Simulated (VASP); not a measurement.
**Run report: Al5C, geometry relaxation (part 2 of 3)**

The same run, continued: Al5C (F-43m, 6 atoms in the cell); Kohn-Sham DFT of a periodic cell, PBE, VASP PAW PBE potentials, recommended, no spin polarisation (VASP 6.6.1); cutoff 600 eV, 10×10×10 k-mesh, Gaussian smearing of 0.1 eV. The structure was made by swapping elements on the sites of another compound; it need not be a known phase. It belongs to a series of runs on one base structure; here: species swapped into the HoCu5 type (F-43m, No. 216).

Geometry of the input (Å; fractional positions):
```
0.0000  3.6368  3.6368
3.6368  0.0000  3.6368
3.6368  3.6368  0.0000
Al 0.7500  0.7500  0.7500
Al 0.3754  0.3754  0.8739
Al 0.3754  0.8739  0.3754
Al 0.8739  0.3754  0.3754
Al 0.3754  0.3754  0.3754
C  0.0000  0.0000  0.0000
```

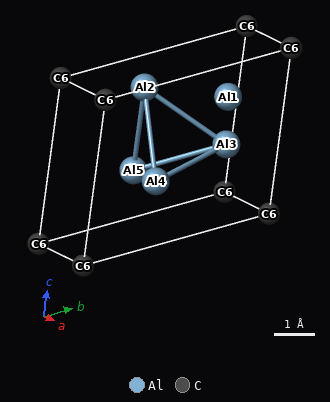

*The geometry at step 2, counting from 0 (ball-and-stick view of the cell of the calculation, seen slightly off an axis; atoms are numbered from 1 in the order of the input).*

## Parts of OUTCAR, continued
```
 -----------------------------------------------------------------------------------
      5.45525      5.45525      5.45525         0.000000      0.000000      0.000000
      4.54337      4.54337      2.73030         0.064122      0.064122     -0.064122
      4.54337      2.73030      4.54337         0.064122     -0.064122      0.064122
      2.73030      4.54337      4.54337        -0.064122      0.064122      0.064122
      2.73030      2.73030      2.73030        -0.064122     -0.064122     -0.064122
      0.00000      0.00000      0.00000         0.000000      0.000000      0.000000
 -----------------------------------------------------------------------------------
    total drift:                                0.000000      0.000000      0.000000

  FREE ENERGIE OF THE ION-ELECTRON SYSTEM (eV)
  ---------------------------------------------------
  free  energy   TOTEN  =       -21.5630539730 eV

  energy  without entropy=      -21.5441658984  energy(sigma->0) =      -21.55360994

--------------------------------------- Ionic step        2  -------------------------------------------

 number of electron      19.0000000 magnetization

------------------------ aborting loop because EDIFF is reached ----------------------------------------

  FORCE on cell =-STRESS in cart. coord.  units (eV):
  Direction    XX          YY          ZZ          XY          YZ          ZX
  --------------------------------------------------------------------------------------
  Ewald    -164.52317  -164.52317  -164.52317     0.00000     0.00000     0.00000
  Hartree     9.32124     9.32124     9.32124     0.00000     0.00000     0.00000
  E(xc)     -55.78100   -55.78100   -55.78100    -0.00000    -0.00000    -0.00000
  Local     -13.72183   -13.72183   -13.72183    -0.00000    -0.00000    -0.00000
  n-local   102.12892   101.49285   102.62114    -0.43032     0.71985    -0.50887
  augment    -5.45096    -5.45096    -5.45096     0.00000     0.00000     0.00000
  Kinetic   126.02342   133.48401   115.88395     7.92368   -11.94179    10.57382
  Fock        0.00000     0.00000     0.00000     0.00000     0.00000     0.00000
  -------------------------------------------------------------------------------------
  Total       -0.0517472     -0.0517472     -0.0517472      0.0000000      0.0000000     -0.0000000
  in kB       -0.8449135     -0.8449135     -0.8449135      0.0000000      0.0000000     -0.0000000
  external PRESSURE =      -0.8449135 kB  Pullay stress =       0.0000000 kB

 VOLUME and BASIS-vectors are now :
 -----------------------------------------------------------------------------
  energy-cutoff  :      600.00
  volume of cell :       98.13
      direct lattice vectors                 reciprocal lattice vectors
     0.000000000  3.660876804  3.660876804    -0.136579302  0.136579302  0.136579302
     3.660876804  0.000000000  3.660876804     0.136579302 -0.136579302  0.136579302
     3.660876804  3.660876804 -0.000000000     0.136579302  0.136579302 -0.136579302

 POSITION                                       TOTAL-FORCE (eV/Angst)
 -----------------------------------------------------------------------------------
      5.49132      5.49132      5.49132        -0.000000     -0.000000     -0.000000
      4.57652      4.57652      2.74523        -0.031234     -0.031234      0.031234
      4.57652      2.74523      4.57652        -0.031234      0.031234     -0.031234
      2.74523      4.57652      4.57652         0.031234     -0.031234     -0.031234
      2.74523      2.74523      2.74523         0.031234      0.031234      0.031234
      0.00000      0.00000      0.00000        -0.000000     -0.000000     -0.000000
 -----------------------------------------------------------------------------------
    total drift:                                0.000000      0.000000      0.000000

  FREE ENERGIE OF THE ION-ELECTRON SYSTEM (eV)
  ---------------------------------------------------
  free  energy   TOTEN  =       -21.5711403286 eV

  energy  without entropy=      -21.5518706816  energy(sigma->0) =      -21.56150551

--------------------------------------- Ionic step        3  -------------------------------------------

 number of electron      19.0000000 magnetization

------------------------ aborting loop because EDIFF is reached ----------------------------------------

  FORCE on cell =-STRESS in cart. coord.  units (eV):
  Direction    XX          YY          ZZ          XY          YZ          ZX
  --------------------------------------------------------------------------------------
  Ewald    -164.64222  -164.64222  -164.64222     0.00000     0.00000     0.00000
  Hartree     9.31401     9.31401     9.31401     0.00000     0.00000     0.00000
  E(xc)     -55.81303   -55.81303   -55.81303    -0.00000    -0.00000    -0.00000
  Local     -13.64462   -13.64462   -13.64462    -0.00000    -0.00000    -0.00000
  n-local   102.17359   101.53522   102.66791    -0.43120     0.72263    -0.51056
  augment    -5.44530    -5.44530    -5.44530     0.00000     0.00000     0.00000
  Kinetic   126.14980   133.60664   115.99081     7.93184   -11.95390    10.58647
  Fock        0.00000     0.00000     0.00000     0.00000     0.00000     0.00000
  -------------------------------------------------------------------------------------
  Total        0.0422710      0.0422710      0.0422710      0.0000000      0.0000000     -0.0000000
  in kB        0.6916766      0.6916766      0.6916766      0.0000000      0.0000000     -0.0000000
  external PRESSURE =       0.6916766 kB  Pullay stress =       0.0000000 kB

 VOLUME and BASIS-vectors are now :
 -----------------------------------------------------------------------------
  energy-cutoff  :      600.00
  volume of cell :       97.92
      direct lattice vectors                 reciprocal lattice vectors
     0.000000000  3.658248662  3.658248662    -0.136677423  0.136677423  0.136677423
     3.658248662  0.000000000  3.658248662     0.136677423 -0.136677423  0.136677423
     3.658248662  3.658248662 -0.000000000     0.136677423  0.136677423 -0.136677423

 POSITION                                       TOTAL-FORCE (eV/Angst)
 -----------------------------------------------------------------------------------
      5.48737      5.48737      5.48737        -0.000000     -0.000000     -0.000000
      4.57290      4.57290      2.74360        -0.021398     -0.021398      0.021398
      4.57290      2.74360      4.57290        -0.021398      0.021398     -0.021398
      2.74360      4.57290      4.57290         0.021398     -0.021398     -0.021398
      2.74360      2.74360      2.74360         0.021398      0.021398      0.021398
      0.00000      0.00000      0.00000        -0.000000     -0.000000     -0.000000
 -----------------------------------------------------------------------------------
    total drift:                                0.000000      0.000000      0.000000

  FREE ENERGIE OF THE ION-ELECTRON SYSTEM (eV)
  ---------------------------------------------------
  free  energy   TOTEN  =       -21.5712585718 eV

  energy  without entropy=      -21.5520255567  energy(sigma->0) =      -21.56164206

--------------------------------------- Ionic step        4  -------------------------------------------

 number of electron      19.0000000 magnetization

------------------------ aborting loop because EDIFF is reached ----------------------------------------

  FORCE on cell =-STRESS in cart. coord.  units (eV):
  Direction    XX          YY          ZZ          XY          YZ          ZX
  --------------------------------------------------------------------------------------
  Ewald    -164.57462  -164.57462  -164.57462     0.00000     0.00000     0.00000
  Hartree     9.31545     9.31545     9.31545     0.00000     0.00000     0.00000
  E(xc)     -55.79430   -55.79430   -55.79430    -0.00000    -0.00000    -0.00000
  Local     -13.68519   -13.68519   -13.68519    -0.00000    -0.00000    -0.00000
  n-local   102.14699   101.51157   102.63944    -0.43454     0.72425    -0.51290
  augment    -5.44878    -5.44878    -5.44878     0.00000     0.00000     0.00000
  Kinetic   126.09197   133.52843   115.92638     7.93139   -11.95917    10.59587
  Fock        0.00000     0.00000     0.00000     0.00000     0.00000     0.00000
  -------------------------------------------------------------------------------------
  Total       -0.0107446     -0.0107446     -0.0107446      0.0000000     -0.0000000      0.0000000
  in kB       -0.1755904     -0.1755904     -0.1755904      0.0000000     -0.0000000      0.0000000
  external PRESSURE =      -0.1755904 kB  Pullay stress =       0.0000000 kB

 VOLUME and BASIS-vectors are now :
 -----------------------------------------------------------------------------
  energy-cutoff  :      600.00
  volume of cell :       98.04
      direct lattice vectors                 reciprocal lattice vectors
     0.000000000  3.659799215  3.659799215    -0.136619517  0.136619517  0.136619517
     3.659799215  0.000000000  3.659799215     0.136619517 -0.136619517  0.136619517
     3.659799215  3.659799215 -0.000000000     0.136619517  0.136619517 -0.136619517

 POSITION                                       TOTAL-FORCE (eV/Angst)
 -----------------------------------------------------------------------------------
      5.48970      5.48970      5.48970         0.000000      0.000000     -0.000000
      4.57387      4.57387      2.74573         0.007182      0.007182     -0.007182
      4.57387      2.74573      4.57387         0.007182     -0.007182      0.007182
      2.74573      4.57387      4.57387        -0.007182      0.007182      0.007182
      2.74573      2.74573      2.74573        -0.007182     -0.007182     -0.007182
      0.00000      0.00000      0.00000         0.000000      0.000000     -0.000000
 -----------------------------------------------------------------------------------
    total drift:                                0.000000      0.000000      0.000000

  FREE ENERGIE OF THE ION-ELECTRON SYSTEM (eV)
  ---------------------------------------------------
  free  energy   TOTEN  =       -21.5713595389 eV

  energy  without entropy=      -21.5522255863  energy(sigma->0) =      -21.56179256

--------------------------------------- Ionic step        5  -------------------------------------------

 number of electron      19.0000000 magnetization

 Free energy of the ion-electron system (eV)
  ---------------------------------------------------
  Ewald energy   TEWEN  =      -493.77283599
  -Hartree energ DENC   =       -27.94651914
  -exchange      EXHF   =         0.00000000
  -V(xc)+E(xc)   XCENC  =      -119.17492795
  PAW double counting   =       854.80194965     -695.68990259
  entropy T*S    EENTRO =        -0.01915814
  eigenvalues    EBANDS =        42.49099179
  Solvation  Ediel_sol  =         0.00000000
  ext. energy  EPLUGINS =         0.00000000
  ---------------------------------------------------
  free energy    TOTEN  =       -21.57137156 eV

  energy without entropy =      -21.55221342  energy(sigma->0) =      -21.56179249

 E-fermi :   6.8095     XC(G=0): -10.0299     alpha+bet :-13.5449

 val. band max:        6.7985641338   @ k =  -0.4000   0.3000   0.1000
 cond. band min:       6.8244997736   @ k =  -0.3000   0.3000   0.1000
 fundamental gap:      0.0259356399
 Fermi energy:         6.8094625738

 k-point     1 :       0.0000    0.0000    0.0000
  band No.  band energies     occupation
      1      -4.6268      2.00000
      2      -0.5679      2.00000
      3       2.3006      2.00000
      4       3.6951      2.00000
      5       3.6951      2.00000
      6       3.6951      2.00000
      7       4.5278      2.00000
      8       4.5278      2.00000
      9       4.5278      2.00000
     10       4.9725      2.00000
     11       6.1400      2.00000
     12       6.1400      2.00000
     13       6.1400      2.00000

 k-point     2 :       0.1000    0.0000    0.0000
  band No.  band energies     occupation
      1      -4.5534      2.00000
      2      -0.6520      2.00000
      3       2.0173      2.00000
      4       3.1980      2.00000
      5       3.5337      2.00000
      6       3.5337      2.00000
      7       4.6457      2.00000
      8       4.8276      2.00000
      9       4.8276      2.00000
     10       5.5940      2.00000
     11       5.5940      2.00000
     12       5.6005      2.00000
     13       6.6390      1.98408

 k-point     3 :       0.2000    0.0000    0.0000
  band No.  band energies     occupation
      1      -4.3357      2.00000
      2      -0.9202      2.00000
      3       1.3302      2.00000
      4       2.8309      2.00000
      5       3.3214      2.00000
      6       3.3214      2.00000
      7       4.6903      2.00000
      8       4.8513      2.00000
      9       4.8513      2.00000
     10       5.4896      2.00000
     11       5.4896      2.00000
     12       6.8698      0.39388
     13       7.7554      0.00000

 k-point     4 :       0.3000    0.0000    0.0000
  band No.  band energies     occupation
      1      -3.9834      2.00000
      2      -1.3989      2.00000
      3       0.7611      2.00000
      4       2.5328      2.00000
      5       3.2177      2.00000
      6       3.2177      2.00000
      7       4.2501      2.00000
      8       4.2501      2.00000
      9       5.1186      2.00000
     10       6.2766      2.00000
     11       6.2766      2.00000
     12       7.9833      0.00000
     13       8.9906      0.00000

 k-point     5 :       0.4000    0.0000    0.0000
  band No.  band energies     occupation
      1      -3.5296      2.00000
      2      -2.0078      2.00000
      3       0.4670      2.00000
      4       2.3123      2.00000
      5       3.2496      2.00000
      6       3.2496      2.00000
      7       3.7817      2.00000
      8       3.7817      2.00000
      9       5.8034      2.00000
     10       7.1422      0.00000
     11       7.1422      0.00000
     12       7.9418      0.00000
     13       9.3037      0.00000

 [... the levels of 18 k-points are left out ...]

 k-point    24 :       0.4000    0.3000    0.0000
  band No.  band energies     occupation
      1      -3.4596      2.00000
      2      -1.3526      2.00000
      3      -0.0965      2.00000
      4       1.1485      2.00000
      5       1.8213      2.00000
      6       2.4771      2.00000
      7       4.9975      2.00000
      8       6.5346      1.99990
      9       6.7916      1.19982
     10       7.2894      0.00000
     11       7.9246      0.00000
     12       8.1701      0.00000
     13       8.7340      0.00000

 [... further k-points ...]

------------------------ aborting loop because EDIFF is reached ----------------------------------------

  FORCE on cell =-STRESS in cart. coord.  units (eV):
  Direction    XX          YY          ZZ          XY          YZ          ZX
  --------------------------------------------------------------------------------------
  Ewald    -164.59109  -164.59109  -164.59109     0.00000     0.00000     0.00000
  Hartree     9.31479     9.31479     9.31479     0.00000     0.00000     0.00000
  E(xc)     -55.79934   -55.79934   -55.79934    -0.00000    -0.00000    -0.00000
  Local     -13.67497   -13.67497   -13.67497    -0.00000    -0.00000    -0.00000
  n-local   102.15258   101.51647   102.64545    -0.43372     0.72386    -0.51235
  augment    -5.44771    -5.44771    -5.44771     0.00000     0.00000     0.00000
  Kinetic   126.10505   133.54629   115.94099     7.93147   -11.95797    10.59371
  Fock        0.00000     0.00000     0.00000     0.00000     0.00000     0.00000
  -------------------------------------------------------------------------------------
  Total       -0.0000442     -0.0000442     -0.0000442     -0.0000000     -0.0000000      0.0000000
  in kB       -0.0007232     -0.0007232     -0.0007232     -0.0000000     -0.0000000      0.0000000
  external PRESSURE =      -0.0007232 kB  Pullay stress =       0.0000000 kB

 VOLUME and BASIS-vectors are now :
 -----------------------------------------------------------------------------
  energy-cutoff  :      600.00
  volume of cell :       98.01
      direct lattice vectors                 reciprocal lattice vectors
     0.000000000  3.659422293  3.659422293    -0.136633589  0.136633589  0.136633589
     3.659422293  0.000000000  3.659422293     0.136633589 -0.136633589  0.136633589
     3.659422293  3.659422293 -0.000000000     0.136633589  0.136633589 -0.136633589

 POSITION                                       TOTAL-FORCE (eV/Angst)
 -----------------------------------------------------------------------------------
      5.48913      5.48913      5.48913         0.000000     -0.000000      0.000000
      4.57363      4.57363      2.74521         0.000182      0.000182     -0.000182
      4.57363      2.74521      4.57363         0.000182     -0.000182      0.000182
      2.74521      4.57363      4.57363        -0.000182      0.000182      0.000182
      2.74521      2.74521      2.74521        -0.000182     -0.000182     -0.000182
      0.00000      0.00000      0.00000         0.000000     -0.000000      0.000000
 -----------------------------------------------------------------------------------
    total drift:                                0.000000      0.000000      0.000000

  FREE ENERGIE OF THE ION-ELECTRON SYSTEM (eV)
  ---------------------------------------------------
  free  energy   TOTEN  =       -21.5713715603 eV

  energy  without entropy=      -21.5522134171  energy(sigma->0) =      -21.56179249

 reached required accuracy - stopping structural energy minimisation
```

## CONTCAR
```
Al5C
   1.00000000000000
     0.0000000000000000    3.6594222929799076    3.6594222929799076
     3.6594222929799076    0.0000000000000000    3.6594222929799076
     3.6594222929799076    3.6594222929799076   -0.0000000000000000
  Al              C
     5     1
Direct
     0.7500000000000000    0.7500000000000000    0.7500000000000000
     0.3750883932903350    0.3750883932903350    0.8747348201289880
     0.3750883932903350    0.8747348201289880    0.3750883932903350
     0.8747348201289880    0.3750883932903350    0.3750883932903350
     0.3750883932903350    0.3750883932903350    0.3750883932903350
     0.0000000000000000    0.0000000000000000    0.0000000000000000

  0.00000000E+00  0.00000000E+00  0.00000000E+00
  0.00000000E+00  0.00000000E+00  0.00000000E+00
  0.00000000E+00  0.00000000E+00  0.00000000E+00
  0.00000000E+00  0.00000000E+00  0.00000000E+00
  0.00000000E+00  0.00000000E+00  0.00000000E+00
  0.00000000E+00  0.00000000E+00  0.00000000E+00
```

## Trajectory as extended XYZ (Å, eV, eV/Å), 5 frames, from step=0 to step=4
```
6
Lattice="0.0000 3.6368 3.6368 3.6368 0.0000 3.6368 3.6368 3.6368 0.0000" Properties=species:S:1:pos:R:3:forces:R:3 step=0 energy=-21.56305
Al    5.4553    5.4553    5.4553    0.0000   0.0000   0.0000
Al    4.5434    4.5434    2.7303    0.0641   0.0641  -0.0641
Al    4.5434    2.7303    4.5434    0.0641  -0.0641   0.0641
Al    2.7303    4.5434    4.5434   -0.0641   0.0641   0.0641
Al    2.7303    2.7303    2.7303   -0.0641  -0.0641  -0.0641
C     0.0000    0.0000    0.0000    0.0000   0.0000   0.0000
6
Lattice="0.0000 3.6609 3.6609 3.6609 0.0000 3.6609 3.6609 3.6609 -0.0000" Properties=species:S:1:pos:R:3:forces:R:3 step=1 energy=-21.57114
Al    5.4913    5.4913    5.4913    0.0000   0.0000   0.0000
Al    4.5765    4.5765    2.7452   -0.0312  -0.0312   0.0312
Al    4.5765    2.7452    4.5765   -0.0312   0.0312  -0.0312
Al    2.7452    4.5765    4.5765    0.0312  -0.0312  -0.0312
Al    2.7452    2.7452    2.7452    0.0312   0.0312   0.0312
C     0.0000    0.0000    0.0000    0.0000   0.0000   0.0000
6
Lattice="0.0000 3.6582 3.6582 3.6582 0.0000 3.6582 3.6582 3.6582 -0.0000" Properties=species:S:1:pos:R:3:forces:R:3 step=2 energy=-21.57126
Al    5.4874    5.4874    5.4874    0.0000   0.0000   0.0000
Al    4.5729    4.5729    2.7436   -0.0214  -0.0214   0.0214
Al    4.5729    2.7436    4.5729   -0.0214   0.0214  -0.0214
Al    2.7436    4.5729    4.5729    0.0214  -0.0214  -0.0214
Al    2.7436    2.7436    2.7436    0.0214   0.0214   0.0214
C     0.0000    0.0000    0.0000    0.0000   0.0000   0.0000
6
Lattice="0.0000 3.6598 3.6598 3.6598 0.0000 3.6598 3.6598 3.6598 -0.0000" Properties=species:S:1:pos:R:3:forces:R:3 step=3 energy=-21.57136
Al    5.4897    5.4897    5.4897    0.0000   0.0000   0.0000
Al    4.5739    4.5739    2.7457    0.0072   0.0072  -0.0072
Al    4.5739    2.7457    4.5739    0.0072  -0.0072   0.0072
Al    2.7457    4.5739    4.5739   -0.0072   0.0072   0.0072
Al    2.7457    2.7457    2.7457   -0.0072  -0.0072  -0.0072
C     0.0000    0.0000    0.0000    0.0000   0.0000   0.0000
```

(Continued in part 3 of 3.)

The PBE cell relaxation behind this (6 atoms in its input) took 8.8 min (wall time) on one MPI rank of AMD EPYC 7571. The command was `mpirun -np 1 vasp_std > vasp.out`. The host was shared with other jobs, which can slow a run.

Follow-up:

The output of the VASP run above holds a warning:

```
Your highest band is occupied at some k-points! Unless you are
performing a calculation for an insulator or semiconductor, without
unoccupied bands, you have included TOO FEW BANDS!! Please increase
the parameter NBANDS in file INCAR to ensure that the highest band
is unoccupied at all k-points. It is always recommended to include
a few unoccupied bands to accelerate the convergence of
molecular-dynamics runs (even for insulators or semiconductors),
since the presence of unoccupied bands improves wavefunction
prediction and helps to suppress 'band-crossings'.
```

With 13 bands the highest one wasn't always empty. A run without an empty band can't tell whether further states should be occupied, and if they should, its results are off.

So the calculation was run again with this line in the INCAR, all else as before:

```
NBANDS = 19
```

The warning no longer appears.

|  | first run | second run |
| --- | --- | --- |
| energy per atom, σ → 0 (eV) | -3.5936 | -3.5936 |
| relaxed volume per atom (Å³) | 16.33 | 16.34 |

Here the values hardly move, which could only be known by checking.

Both runs used VASP 6.6.1, the later one in a build with local bug fixes. The second took 203 s on one core of an Intel Xeon Platinum 8259CL, on a shared host.
